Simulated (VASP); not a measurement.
## Geometry relaxation, with input and output: Re (part 2 of 5)

The same run, continued: Re (slab, 5 atoms in the cell); Kohn-Sham DFT of a periodic cell, PBE with D4, VASP PAW PBE potentials, recommended, no spin polarisation (VASP 6.6.1); cutoff 520 eV, 11×11×1 k-mesh, Gaussian smearing of 0.05 eV. The structure derives from an entry of the Crystallography Open Database. It belongs to a series of runs on one base structure; here: the (1 1 1) slab of Re, cut from the database cell, not relaxed.

Geometry of the input (Å; fractional positions):
```
2.7931  -0.0000  0.0000
-1.3965  2.4189  -0.0000
0.0000  0.0000  24.1221
Re 0.6667  0.3333  0.3109
Re 0.3333  0.6667  0.4055
Re 0.0000  0.0000  0.5000
Re 0.6667  0.3333  0.5945
Re 0.3333  0.6667  0.6891
```

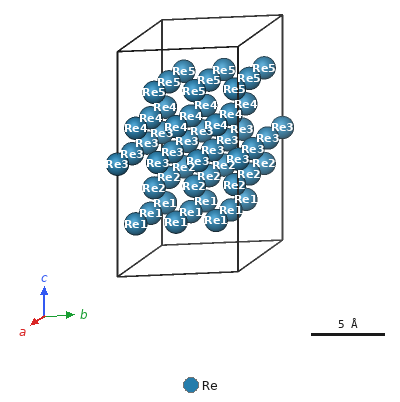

The input geometry (spheres-only view of the 3 × 3 repeat of the cell, with the vacuum cut short, seen slightly off an axis; atoms are numbered from 1 in the order of the input).

### OSZICAR, continued
```
DAV:   4    -0.595244194952E+02    0.48455E+00   -0.23604E+00  1331   0.310E+01    0.111E+00
DAV:   5    -0.595415316049E+02   -0.17112E-01   -0.30323E-01  1328   0.971E+00    0.857E-01
DAV:   6    -0.595298568197E+02    0.11675E-01   -0.88304E-02  1288   0.679E+00    0.833E-01
DAV:   7    -0.595297489607E+02    0.10786E-03   -0.19056E-02  1336   0.186E+00    0.672E-01
DAV:   8    -0.595296881987E+02    0.60762E-04   -0.11751E-02  1328   0.201E+00    0.299E-01
DAV:   9    -0.595290491149E+02    0.63908E-03   -0.94140E-03  1336   0.187E+00    0.138E-01
DAV:  10    -0.595291050097E+02   -0.55895E-04   -0.31157E-03  1336   0.938E-01    0.117E-01
DAV:  11    -0.595291037695E+02    0.12402E-05   -0.81688E-04  1320   0.357E-01    0.861E-02
DAV:  12    -0.595291151001E+02   -0.11331E-04   -0.44930E-04  1344   0.271E-01    0.554E-02
DAV:  13    -0.595291257232E+02   -0.10623E-04   -0.33300E-04  1320   0.204E-01    0.262E-02
DAV:  14    -0.595291423077E+02   -0.16584E-04   -0.21755E-04  1232   0.154E-01    0.190E-02
DAV:  15    -0.595291525603E+02   -0.10253E-04   -0.10326E-04  1264   0.406E-02    0.181E-02
DAV:  16    -0.595291583682E+02   -0.58079E-05   -0.61153E-05   744   0.150E-02    0.177E-02
DAV:  17    -0.595291620056E+02   -0.36374E-05   -0.42526E-05   648   0.137E-02    0.170E-02
DAV:  18    -0.595291635497E+02   -0.15441E-05   -0.25438E-05   585   0.170E-02    0.152E-02
DAV:  19    -0.595291674504E+02   -0.39007E-05   -0.50714E-05  1312   0.104E-01    0.128E-02
DAV:  20    -0.595291696127E+02   -0.21623E-05   -0.12506E-05  1176   0.334E-02    0.139E-02
DAV:  21    -0.595291675603E+02    0.20523E-05   -0.38499E-06   787   0.340E-02    0.122E-02
DAV:  22    -0.595291689834E+02   -0.14230E-05   -0.27936E-06   670   0.189E-02    0.122E-02
DAV:  23    -0.595291663598E+02    0.26235E-05   -0.58207E-06   776   0.481E-02    0.791E-03
DAV:  24    -0.595291665445E+02   -0.18472E-06   -0.37148E-06  1016   0.157E-02    0.675E-03
DAV:  25    -0.595291666783E+02   -0.13380E-06   -0.80462E-07   617   0.105E-02    0.681E-03
DAV:  26    -0.595291665884E+02    0.89935E-07   -0.63485E-07   561   0.107E-02
   7 F= -.62335441E+02 E0= -.62331752E+02  d E =-.330224E-01
       N       E                     dE             d eps       ncg     rms          rms(c)
DAV:   1    -0.595217418057E+02    0.74249E-02   -0.36939E+00  1000   0.153E+01    0.475E-01
DAV:   2    -0.595397504948E+02   -0.18009E-01   -0.15164E-01  1064   0.105E+01    0.584E-01
DAV:   3    -0.595406856443E+02   -0.93515E-03   -0.19966E-01  1238   0.893E+00    0.598E-01
DAV:   4    -0.595315583389E+02    0.91273E-02   -0.89502E-02  1344   0.572E+00    0.283E-01
DAV:   5    -0.595314940858E+02    0.64253E-04   -0.13454E-02  1312   0.272E+00    0.349E-01
DAV:   6    -0.595307962097E+02    0.69788E-03   -0.51901E-03  1312   0.183E+00    0.216E-01
DAV:   7    -0.595305381779E+02    0.25803E-03   -0.36549E-03  1312   0.124E+00    0.110E-01
DAV:   8    -0.595304361876E+02    0.10199E-03   -0.11069E-03  1291   0.622E-01    0.971E-02
DAV:   9    -0.595304490519E+02   -0.12864E-04   -0.25312E-04  1320   0.282E-01    0.674E-02
DAV:  10    -0.595304383727E+02    0.10679E-04   -0.94301E-05  1304   0.158E-01    0.351E-02
DAV:  11    -0.595304326599E+02    0.57128E-05   -0.43814E-05  1320   0.125E-01    0.162E-02
DAV:  12    -0.595304321102E+02    0.54968E-06   -0.15165E-05  1200   0.554E-02    0.912E-03
DAV:  13    -0.595304327069E+02   -0.59669E-06   -0.65533E-06  1168   0.415E-02    0.611E-03
DAV:  14    -0.595304326479E+02    0.58970E-07   -0.23705E-06   649   0.254E-02    0.285E-03
DAV:  15    -0.595304327543E+02   -0.10635E-06   -0.15312E-06   657   0.141E-02    0.200E-03
DAV:  16    -0.595304328552E+02   -0.10092E-06   -0.88763E-07   625   0.125E-02    0.309E-03
DAV:  17    -0.595304329482E+02   -0.92965E-07   -0.58371E-07   585   0.110E-02
   8 F= -.62341024E+02 E0= -.62337701E+02  d E =-.558295E-02
       N       E                     dE             d eps       ncg     rms          rms(c)
DAV:   1    -0.595262483218E+02    0.41845E-02   -0.11484E+00  1000   0.850E+00    0.272E-01
DAV:   2    -0.595312333623E+02   -0.49850E-02   -0.43149E-02  1046   0.579E+00    0.323E-01
DAV:   3    -0.595338408771E+02   -0.26075E-02   -0.71284E-02  1259   0.522E+00    0.386E-01
DAV:   4    -0.595292566982E+02    0.45842E-02   -0.42690E-02  1344   0.389E+00    0.174E-01
DAV:   5    -0.595292328441E+02    0.23854E-04   -0.54440E-03  1328   0.164E+00    0.207E-01
DAV:   6    -0.595289937158E+02    0.23913E-03   -0.21255E-03  1315   0.112E+00    0.131E-01
DAV:   7    -0.595288998529E+02    0.93863E-04   -0.13478E-03  1312   0.728E-01    0.634E-02
DAV:   8    -0.595288729633E+02    0.26890E-04   -0.32514E-04  1280   0.319E-01    0.554E-02
DAV:   9    -0.595288765933E+02   -0.36301E-05   -0.93421E-05  1336   0.177E-01    0.459E-02
DAV:  10    -0.595288779247E+02   -0.13313E-05   -0.36837E-05  1296   0.916E-02    0.335E-02
DAV:  11    -0.595288754927E+02    0.24320E-05   -0.19593E-05  1296   0.696E-02    0.148E-02
DAV:  12    -0.595288738174E+02    0.16753E-05   -0.10489E-05   840   0.565E-02    0.437E-03
DAV:  13    -0.595288743351E+02   -0.51777E-06   -0.63168E-06  1208   0.312E-02    0.475E-03
DAV:  14    -0.595288744619E+02   -0.12674E-06   -0.14139E-06   728   0.127E-02    0.452E-03
DAV:  15    -0.595288745336E+02   -0.71676E-07   -0.81817E-07   585   0.902E-03
   9 F= -.62341878E+02 E0= -.62338795E+02  d E =-.643648E-02
       N       E                     dE             d eps       ncg     rms          rms(c)
DAV:   1    -0.595300245886E+02   -0.11501E-02   -0.28553E-01  1000   0.415E+00    0.131E-01
DAV:   2    -0.595306665605E+02   -0.64197E-03   -0.79208E-03  1021   0.283E+00    0.275E-01
DAV:   3    -0.595307661918E+02   -0.99631E-04   -0.14886E-03  1336   0.546E-01    0.214E-01
DAV:   4    -0.595336188308E+02   -0.28526E-02   -0.15269E-02  1331   0.215E+00    0.324E-01
DAV:   5    -0.595306170864E+02    0.30017E-02   -0.14687E-02  1339   0.221E+00    0.188E-01
DAV:   6    -0.595306514560E+02   -0.34370E-04   -0.10798E-03  1320   0.469E-01    0.192E-01
DAV:   7    -0.595308177663E+02   -0.16631E-03   -0.16214E-03  1344   0.671E-01    0.157E-01
DAV:   8    -0.595307074804E+02    0.11029E-03   -0.10376E-03  1344   0.687E-01    0.142E-01
DAV:   9    -0.595307223757E+02   -0.14895E-04   -0.25038E-04  1344   0.215E-01    0.132E-01
DAV:  10    -0.595307180935E+02    0.42823E-05   -0.50478E-05  1328   0.907E-02    0.123E-01
DAV:  11    -0.595306918862E+02    0.26207E-04   -0.85504E-05  1344   0.200E-01    0.107E-01
DAV:  12    -0.595306907783E+02    0.11079E-05   -0.20853E-05  1312   0.523E-02    0.100E-01
DAV:  13    -0.595306889249E+02    0.18534E-05   -0.11528E-05   672   0.303E-02    0.925E-02
DAV:  14    -0.595306885453E+02    0.37959E-06   -0.69351E-06   672   0.277E-02    0.892E-02
DAV:  15    -0.595306886923E+02   -0.14702E-06   -0.44468E-06   816   0.116E-02    0.842E-02
DAV:  16    -0.595306875857E+02    0.11067E-05   -0.39835E-06   755   0.258E-02    0.714E-02
DAV:  17    -0.595306867726E+02    0.81306E-06   -0.35058E-06   811   0.187E-02    0.611E-02
DAV:  18    -0.595306856267E+02    0.11459E-05   -0.35390E-06   748   0.226E-02    0.456E-02
DAV:  19    -0.595306844592E+02    0.11674E-05   -0.72109E-06  1251   0.376E-02    0.183E-02
DAV:  20    -0.595306846268E+02   -0.16760E-06   -0.15049E-06   715   0.979E-03    0.176E-02
DAV:  21    -0.595306845933E+02    0.33570E-07   -0.86851E-07   546   0.118E-02
  10 F= -.62342648E+02 E0= -.62339543E+02  d E =-.770860E-03
       N       E                     dE             d eps       ncg     rms          rms(c)
DAV:   1    -0.595307161488E+02   -0.31522E-04   -0.24940E-04  1010   0.122E-01    0.883E-03
DAV:   2    -0.595307230327E+02   -0.68840E-05   -0.49033E-05  1248   0.131E-01    0.158E-02
DAV:   3    -0.595307187104E+02    0.43223E-05   -0.69882E-05  1160   0.164E-01    0.149E-02
DAV:   4    -0.595307184231E+02    0.28727E-06   -0.48113E-06   968   0.291E-02    0.117E-02
DAV:   5    -0.595307167485E+02    0.16746E-05   -0.95579E-06   604   0.580E-02    0.956E-03
DAV:   6    -0.595307169272E+02   -0.17870E-06   -0.22620E-06   923   0.235E-02    0.992E-03
DAV:   7    -0.595307168586E+02    0.68646E-07   -0.43090E-07   549   0.198E-02
  11 F= -.62342650E+02 E0= -.62339544E+02  d E =-.772572E-03
       N       E                     dE             d eps       ncg     rms          rms(c)
DAV:   1    -0.595312211447E+02   -0.50422E-03   -0.40853E-02  1000   0.160E+00    0.483E-02
DAV:   2    -0.595322293210E+02   -0.10082E-02   -0.62489E-03  1195   0.168E+00    0.158E-01
DAV:   3    -0.595313838168E+02    0.84550E-03   -0.87550E-03  1299   0.181E+00    0.853E-02
DAV:   4    -0.595313136737E+02    0.70143E-04   -0.75477E-04  1235   0.460E-01    0.599E-02
DAV:   5    -0.595313164764E+02   -0.28027E-05   -0.12383E-04  1304   0.177E-01    0.623E-02
DAV:   6    -0.595313226201E+02   -0.61437E-05   -0.55713E-05  1339   0.106E-01    0.496E-02
DAV:   7    -0.595313227952E+02   -0.17511E-06   -0.11954E-04  1336   0.210E-01    0.251E-02
DAV:   8    -0.595313159894E+02    0.68058E-05   -0.63710E-05  1328   0.173E-01    0.182E-02
DAV:   9    -0.595313157587E+02    0.23069E-06   -0.15398E-05  1272   0.537E-02    0.194E-02
DAV:  10    -0.595313144400E+02    0.13187E-05   -0.50387E-06   625   0.312E-02    0.184E-02
DAV:  11    -0.595313142009E+02    0.23911E-06   -0.27968E-06   664   0.236E-02    0.167E-02
DAV:  12    -0.595313140064E+02    0.19443E-06   -0.23458E-06   738   0.169E-02    0.158E-02
DAV:  13    -0.595313137576E+02    0.24880E-06   -0.38408E-06   843   0.231E-02    0.998E-03
DAV:  14    -0.595313139274E+02   -0.16976E-06   -0.36343E-06   640   0.365E-02    0.722E-03
DAV:  15    -0.595313140209E+02   -0.93514E-07   -0.21529E-06   704   0.133E-02    0.668E-03
DAV:  16    -0.595313141240E+02   -0.10305E-06   -0.93698E-07   603   0.170E-02    0.639E-03
DAV:  17    -0.595313141009E+02    0.23103E-07   -0.50565E-07   547   0.104E-02
  12 F= -.62342755E+02 E0= -.62339617E+02  d E =-.105184E-03
       N       E                     dE             d eps       ncg     rms          rms(c)
DAV:   1    -0.595315039070E+02   -0.18978E-03   -0.67231E-03   992   0.648E-01    0.216E-02
DAV:   2    -0.595317827763E+02   -0.27887E-03   -0.16844E-03  1264   0.825E-01    0.807E-02
DAV:   3    -0.595315219572E+02    0.26082E-03   -0.22064E-03  1315   0.900E-01    0.372E-02
DAV:   4    -0.595315155074E+02    0.64498E-05   -0.17251E-04  1256   0.198E-01    0.255E-02
DAV:   5    -0.595315172566E+02   -0.17492E-05   -0.37208E-05  1256   0.816E-02    0.276E-02
DAV:   6    -0.595315185931E+02   -0.13365E-05   -0.16835E-05  1088   0.429E-02    0.261E-02
DAV:   7    -0.595315202062E+02   -0.16131E-05   -0.91353E-06   928   0.474E-02    0.245E-02
DAV:   8    -0.595315186222E+02    0.15839E-05   -0.16838E-05  1264   0.828E-02    0.865E-03
DAV:   9    -0.595315186798E+02   -0.57584E-07   -0.22437E-06   897   0.253E-02    0.857E-03
DAV:  10    -0.595315178046E+02    0.87521E-06   -0.28757E-06   571   0.350E-02    0.820E-03
DAV:  11    -0.595315179576E+02   -0.15302E-06   -0.97921E-07   531   0.145E-02    0.538E-03
DAV:  12    -0.595315180071E+02   -0.49459E-07   -0.59862E-07   531   0.125E-02
  13 F= -.62342760E+02 E0= -.62339611E+02  d E =-.109528E-03
       N       E                     dE             d eps       ncg     rms          rms(c)
DAV:   1    -0.595319128449E+02   -0.39489E-03   -0.14815E-02  1000   0.969E-01    0.371E-02
DAV:   2    -0.595319471952E+02   -0.34350E-04   -0.37010E-04  1013   0.665E-01    0.333E-02
DAV:   3    -0.595319845703E+02   -0.37375E-04   -0.29753E-04  1291   0.330E-01    0.329E-02
DAV:   4    -0.595319747341E+02    0.98362E-05   -0.68663E-04  1336   0.477E-01    0.280E-02
DAV:   5    -0.595319501497E+02    0.24584E-04   -0.19967E-04  1328   0.282E-01    0.230E-02
DAV:   6    -0.595319437262E+02    0.64235E-05   -0.25687E-05  1288   0.106E-01    0.110E-02
DAV:   7    -0.595319431307E+02    0.59553E-06   -0.94821E-06  1278   0.654E-02    0.564E-03
DAV:   8    -0.595319428910E+02    0.23971E-06   -0.24343E-06   851   0.363E-02    0.395E-03
DAV:   9    -0.595319430085E+02   -0.11754E-06   -0.14928E-06   786   0.171E-02    0.492E-03
DAV:  10    -0.595319429789E+02    0.29563E-07   -0.28457E-07   501   0.172E-02
  14 F= -.62342804E+02 E0= -.62339622E+02  d E =-.444875E-04
       N       E                     dE             d eps       ncg     rms          rms(c)
DAV:   1    -0.595328955421E+02   -0.95253E-03   -0.13313E-01  1000   0.290E+00    0.100E-01
DAV:   2    -0.595333232353E+02   -0.42769E-03   -0.38209E-03  1029   0.212E+00    0.130E-01
DAV:   3    -0.595351945914E+02   -0.18714E-02   -0.16638E-02  1339   0.238E+00    0.202E-01
DAV:   4    -0.595330862240E+02    0.21084E-02   -0.94665E-03  1331   0.177E+00    0.631E-02
DAV:   5    -0.595331537780E+02   -0.67554E-04   -0.98591E-04  1336   0.394E-01    0.719E-02
DAV:   6    -0.595331491246E+02    0.46534E-05   -0.47390E-04  1304   0.256E-01    0.319E-02
DAV:   7    -0.595331629875E+02   -0.13863E-04   -0.19919E-04  1328   0.166E-01    0.252E-02
DAV:   8    -0.595331714827E+02   -0.84952E-05   -0.10624E-04  1296   0.125E-01    0.170E-02
DAV:   9    -0.595331661598E+02    0.53229E-05   -0.65999E-05  1176   0.111E-01    0.116E-02
DAV:  10    -0.595331666481E+02   -0.48829E-06   -0.25278E-05  1152   0.498E-02    0.105E-02
DAV:  11    -0.595331668893E+02   -0.24117E-06   -0.14269E-05   896   0.409E-02    0.930E-03
DAV:  12    -0.595331670748E+02   -0.18554E-06   -0.92645E-06   609   0.416E-02    0.611E-03
DAV:  13    -0.595331676842E+02   -0.60941E-06   -0.71005E-06   969   0.222E-02    0.269E-03
DAV:  14    -0.595331679412E+02   -0.25695E-06   -0.32877E-06   585   0.163E-02    0.214E-03
DAV:  15    -0.595331681883E+02   -0.24707E-06   -0.23166E-06   570   0.991E-03    0.255E-03
DAV:  16    -0.595331683843E+02   -0.19609E-06   -0.17441E-06   531   0.121E-02    0.149E-03
DAV:  17    -0.595331685259E+02   -0.14160E-06   -0.13583E-06   531   0.988E-03    0.162E-03
DAV:  18    -0.595331686333E+02   -0.10739E-06   -0.11401E-06   531   0.798E-03    0.969E-04
DAV:  19    -0.595331687242E+02   -0.90896E-07   -0.89222E-07   531   0.895E-03
  15 F= -.62342893E+02 E0= -.62339616E+02  d E =-.133152E-03
```

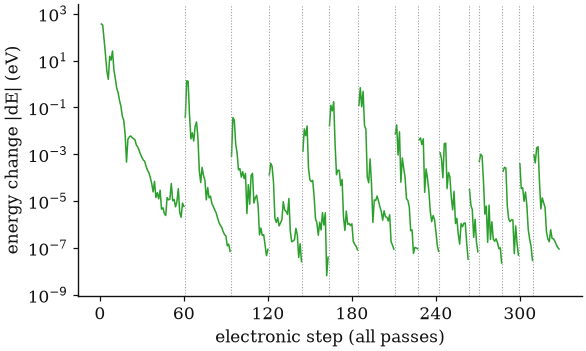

Convergence of the self-consistent field: energy change |dE| against the electronic step. Each stretch between dotted lines is the SCF of one geometry step of a relaxation. The 15 ionic steps take 7 to 60 electronic steps each. The density is held fixed in the first few steps, and dE rises again when its update begins.

### Parts of OUTCAR
```
PREC = Accurate
   ENCUT = 520
   EDIFF = 1E-7
   ISMEAR = 0
   LREAL = False
   LASPH = True
   NELM = 60
   ISIF = 2
   GGA = PE
   IVDW = 13
   IBRION = 2
   NSW = 60
   EDIFFG = -0.02

 ion  position               nearest neighbor table
   1  0.667  0.333  0.311-   2 2.79   2 2.79   2 2.79
   2  0.333  0.667  0.405-   3 2.79   3 2.79   3 2.79   1 2.79   1 2.79   1 2.79
   3  0.000  0.000  0.500-   2 2.79   4 2.79   2 2.79   4 2.79   4 2.79   2 2.79
   4  0.667  0.333  0.595-   3 2.79   3 2.79   3 2.79   5 2.79   5 2.79   5 2.79
   5  0.333  0.667  0.689-   4 2.79   4 2.79   4 2.79

  LATTYP: Found a hexagonal cell.
 ALAT       =     2.7930717857
 C/A-ratio  =     8.6364175732

  Lattice vectors:

 A1 = (   2.7930717857,   0.0000000000,   0.0000000000)
 A2 = (  -1.3965358928,   2.4188711210,   0.0000000000)
 A3 = (   0.0000000000,   0.0000000000,  24.1221342532)

Analysis of symmetry for initial positions (statically):
=====================================================================
 Subroutine PRICEL returns:
 Original cell was already a primitive cell.

 Routine SETGRP: Setting up the symmetry group for a
 hexagonal supercell.

 Subroutine GETGRP returns: Found 12 space group operations
 (whereof 12 operations were pure point group operations)
 out of a pool of 24 trial point group operations.

The static configuration has the point symmetry D_3d.

Analysis of symmetry for dynamics (positions and initial velocities):
=====================================================================
 Subroutine PRICEL returns:
 Original cell was already a primitive cell.

 Routine SETGRP: Setting up the symmetry group for a
 hexagonal supercell.

 Subroutine GETGRP returns: Found 12 space group operations
 (whereof 12 operations were pure point group operations)
 out of a pool of 24 trial point group operations.

The dynamic configuration has the point symmetry D_3d.

Analysis of constrained symmetry for selective dynamics:
=====================================================================
 Subroutine PRICEL returns:
 Original cell was already a primitive cell.

 Routine SETGRP: Setting up the symmetry group for a
 hexagonal supercell.

 Subroutine GETGRP returns: Found  6 space group operations
 (whereof  6 operations were pure point group operations)
 out of a pool of 24 trial point group operations.

The constrained configuration has the point symmetry C_3v.

 Subroutine INISYM returns: Found  6 space group operations
 (whereof  6 operations are pure point group operations),
 and found     1 'primitive' translations

----------------------------------------------------------------------------------------

                                     Primitive cell

  volume of cell :     162.9711

  direct lattice vectors                    reciprocal lattice vectors
     2.793071786  0.000000000  0.000000000     0.358028750  0.206707995  0.000000000
    -1.396535893  2.418871121  0.000000000     0.000000000  0.413415990  0.000000000
     0.000000000  0.000000000 24.122134253     0.000000000  0.000000000  0.041455702

  length of vectors
     2.793071786  2.793071786 24.122134253     0.413415990  0.413415990  0.041455702

  position of ions in fractional coordinates (direct lattice)
     0.666666667  0.333333333  0.310917762
     0.333333333  0.666666667  0.405458881
     0.000000000  0.000000000  0.500000000
     0.666666667  0.333333333  0.594541119
     0.333333333  0.666666667  0.689082238

  ion indices of the primitive-cell ions
   primitive index   ion index
                 1           1
                 2           2
                 3           3
                 4           4
                 5           5

----------------------------------------------------------------------------------------

 KPOINTS: regular mesh

Automatic generation of k-mesh.
 Grid dimensions read from file:
 generate k-points for:   11   11    1

 Generating k-lattice:

  Cartesian coordinates                     Fractional coordinates (reciprocal lattice)
     0.032548068  0.018791636  0.000000000     0.090909091  0.000000000  0.000000000
     0.000000000  0.037583272  0.000000000     0.000000000  0.090909091  0.000000000
     0.000000000  0.000000000  0.041455702     0.000000000  0.000000000  1.000000000

  Length of vectors
     0.037583272  0.037583272  0.041455702

  Shift w.r.t. Gamma in fractional coordinates (k-lattice)
     0.000000000  0.000000000  0.000000000

 Subroutine IBZKPT returns following result:
 ===========================================

 Found     16 irreducible k-points:
```

(Continued in part 3 of 5.)

The PBE+D4 relaxation behind this (5 atoms in its input) needed 21 min (wall time) on one MPI rank of Intel Xeon Platinum 8488C (Sapphire Rapids). Command: `mpirun -np 1 vasp_std > vasp.out`. The host was shared with other jobs, which can slow a run.

Refining the calculation:

The output of the VASP run above holds a warning:

```
Your highest band is occupied at some k-points! Unless you are
performing a calculation for an insulator or semiconductor, without
unoccupied bands, you have included TOO FEW BANDS!! Please increase
the parameter NBANDS in file INCAR to ensure that the highest band
is unoccupied at all k-points. It is always recommended to include
a few unoccupied bands to accelerate the convergence of
molecular-dynamics runs (even for insulators or semiconductors),
since the presence of unoccupied bands improves wavefunction
prediction and helps to suppress 'band-crossings'.
```

With 21 bands the highest one wasn't always empty. A run without an empty band can't tell whether further states should be occupied, and if they should, its results are off.

So the calculation was run again with this line in the INCAR, and nothing else changed:

```
NBANDS = 30
```

The warning no longer appears.

|  | first run | second run |
| --- | --- | --- |
| energy per atom, σ → 0 (eV) | -12.4679 | -12.4679 |

Here the values hardly move, which could only be known by checking.

Both runs used VASP 6.6.1, the later one in a build with local bug fixes. The second took 20 min on one core of an Intel Xeon Platinum 8375C, on a shared host.
